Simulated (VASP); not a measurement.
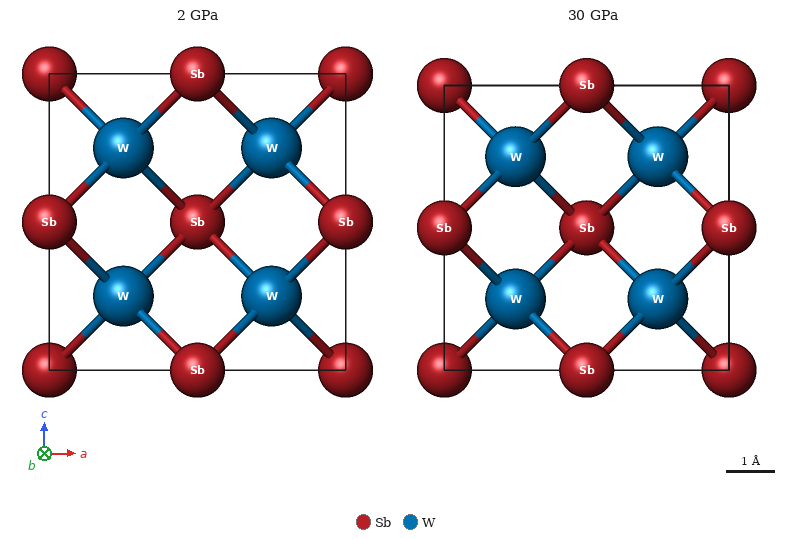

Crystalline SbW2 (a generated structure, set up in Fm-3m), relaxed (cell and atoms) at several target pressures. The picture shows the first and the last member. Style: ball-and-stick. Shown: the conventional cell (4 times the calculation's cell), along the b axis. Lengths and directions refer to the drawn axes.

Computed with VASP 6.6.1: PBE, VASP PAW PBE potentials, recommended. Settings: plane-wave cutoff 600 eV; k-point mesh 7 × 7 × 7; occupations fermi-dirac; smearing width 0.05 eV; no spin polarisation.

| pressure (GPa) | volume (Å³/atom) | a (Å) |
| --- | --- | --- |
| 2 | 20.298 | 6.245 |
| 5 | 19.986 | 6.213 |
| 10 | ? | ? |
| 20 | 18.681 | 6.075 |
| 30 | 18.013 | 6.001 |

Q: One row is withheld. What does the calculation give there?

A: A parabola through three neighbouring rows (2, 5, 20) gives, with Lagrange weights, (−0.9259)(20.298) + (1.7778)(19.986) + (0.1481)(18.681) = 19.504 Å³/atom. The calculation gives 19.500 Å³/atom (a = 6.162 Å). The estimate is 0.004 Å³/atom too high. From the first member to the last: W–W 3.123 → 3.001 Å, Sb–W 2.704 → 2.599 Å.

The whole series:

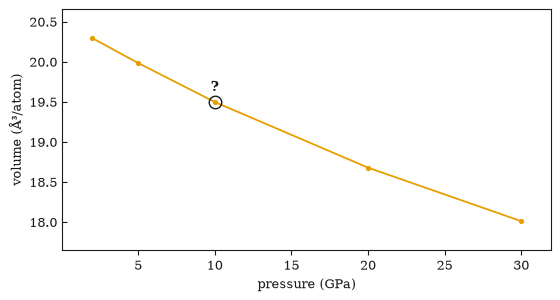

Cost: 5 timed runs behind this (PBE cell relaxation; inputs of 3 atoms) took 38 to 78 s of wall time each (median 66 s), on one MPI rank of Intel Xeon 6975P-C (Granite Rapids). Launch command: `mpirun -np 1 vasp_std > vasp.out`. The hosts were shared with other jobs.

A second look at the settings:

There is a warning in the output of the VASP runs behind these results:

```
Your highest band is occupied at some k-points! Unless you are
performing a calculation for an insulator or semiconductor, without
unoccupied bands, you have included TOO FEW BANDS!! Please increase
the parameter NBANDS in file INCAR to ensure that the highest band
is unoccupied at all k-points. It is always recommended to include
a few unoccupied bands to accelerate the convergence of
molecular-dynamics runs (even for insulators or semiconductors),
since the presence of unoccupied bands improves wavefunction
prediction and helps to suppress 'band-crossings'.
```

With so few bands the highest one wasn't always empty. A run without an empty band can't tell whether further states should be occupied, and if they should, its results are off.

The runs in the next table were repeated with the change shown and all else as before. The warning no longer appears.

| run | change | quantity | first run | second run |
| --- | --- | --- | --- | --- |
| SbW2, PBE, 7×7×7 mesh, PSTRESS 100 | NBANDS default → 28 | relaxed volume per atom (Å³) | 19.50 | 19.50 |
| SbW2, PBE, 7×7×7 mesh, PSTRESS 200 | NBANDS default → 28 | relaxed volume per atom (Å³) | 18.68 | 18.68 |
| SbW2, PBE, 7×7×7 mesh, PSTRESS 300 | NBANDS default → 28 | relaxed volume per atom (Å³) | 18.01 | 18.01 |
| SbW2, PBE, 7×7×7 mesh, PSTRESS 50 | NBANDS default → 28 | relaxed volume per atom (Å³) | 19.99 | 19.99 |
| SbW2, PBE, 7×7×7 mesh, PSTRESS 20 | NBANDS default → 28 | relaxed volume per atom (Å³) | 20.30 | 20.30 |

The values in the table hardly move, which could only be known by checking.

All runs used VASP 6.6.1, the later ones in a build with local bug fixes. The second runs took 53 s to 143 s each on one core of an Intel Xeon, on a shared host.
